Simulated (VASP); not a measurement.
System: cubic perovskite-type SnPbO$_{3}$, space group Pm-3m (No. 221), 5 atoms in the cell; cubic a = 4.128 Å. Starting point: HSE06, VASP PAW PBE potentials, release 64 (Pb_d_GW, Sn_d_GW, O_GW), no spin polarisation, no spin-orbit coupling, 4×4×4 k mesh, 450 eV cutoff, Gaussian smearing of 0.01 eV (VASP). Many-body step: G0W0 with GW iterations 1, cutoff of the response function 80 eV, frequency points 50 and empty bands 114.

In HSE06 the smallest gap over these k points is 2.65 eV, with direct gaps of 3.76 eV at Γ, 4.18 eV at X and 6.12 eV at M.

> What does G0W0 give?

Over the k points that were corrected, the smallest gap goes from 2.65 eV in HSE06 (M to Γ) to 3.34 eV in G0W0 (M to Γ), a change of +0.69 eV (+26 %). Counted from the valence top, the lowest empty level moves by +0.69 eV at Γ, +0.17 eV at X and +0.13 eV at M; over the 10 points that were corrected the shifts run from +0.13 to +0.80 eV: a spread of 0.67 eV on a mean of 0.46 eV, so one scissor shift doesn't describe this level. At M two empty levels change order: the one that is lowest in HSE06 moves by +0.51 eV. The top filled level also moves against the valence top, by −0.39 eV at X. The quasiparticle weight (renormalisation factor) lies between 0.80 and 0.86 for the top filled and first empty levels.

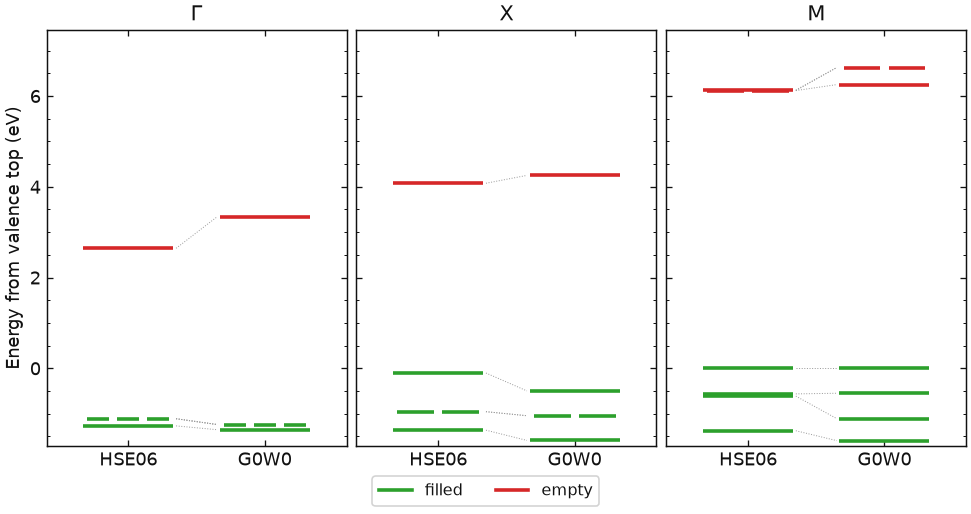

Levels at Γ, X and M in HSE06 and in G0W0, each set counted from its own valence top.

```
k point  HSE06 direct gap (eV)  G0W0 direct gap (eV)
      Γ                   3.76                  4.58
      X                   4.18                  4.75
      M                   6.12                  6.25
```

Bands, screening cutoff and mesh are small and nothing is extrapolated, so the quasiparticle values aren't converged. The PAW data sets were made with another functional. Spin-orbit coupling is left out, which matters for Pb. The cell comes from a database of computed structures, and whether it is the stable form of this composition wasn't checked. The cell was derived from a database entry in an earlier step, so it needn't be the measured one.

Run time: the VASP run behind this (5 atoms in its input) took 96 min (wall time) on one MPI rank of Intel Xeon 6975P-C (Granite Rapids). Launch command: `mpirun -np 1 vasp_std > vasp.out`. The host was shared, so the time is rough.

Checking the settings:

The output of the VASP run above holds a warning:

```
Automatic setting of frequency mesh for GW failed. Frequency mesh
properly not suitable for determining QP energies. Consider
increasing number of kpoints.
```

The frequency grid, with NOMEGA = 50 and OMEGAMAX left to VASP, is too coarse for a Kohn–Sham gap of 2.64 eV. The warning speaks of k-points, but it appears when OMEGAMAX/NOMEGA is more than about half the Kohn–Sham gap, and a denser frequency grid ends it on the same k mesh.

The run was repeated with these lines in the INCAR, and nothing else changed:

```
NOMEGA = 96
OMEGAMAX = 30
```

The warning no longer appears. A third run, with NOMEGA = 192, tests whether that is enough.

|  | first run | second run | third run |
| --- | --- | --- | --- |
| quasiparticle gap (eV) | 3.34 | 2.83 | 2.82 |
| least direct quasiparticle gap (eV) | 4.58 | 4.04 | 4.03 |

The coarse grid made the gap 0.51 eV wider than the second run's. Refining further moves it by only 0.01 eV, so about 2.82 eV is the value to keep from these settings. The k mesh, the bands and the response cutoff are unchanged, so this says nothing about their convergence.

All runs used VASP 6.6.1, the later ones in a build with local bug fixes that don't change this comparison. The second took 132 min on one core of an Intel Xeon 6975P-C, on a shared host.
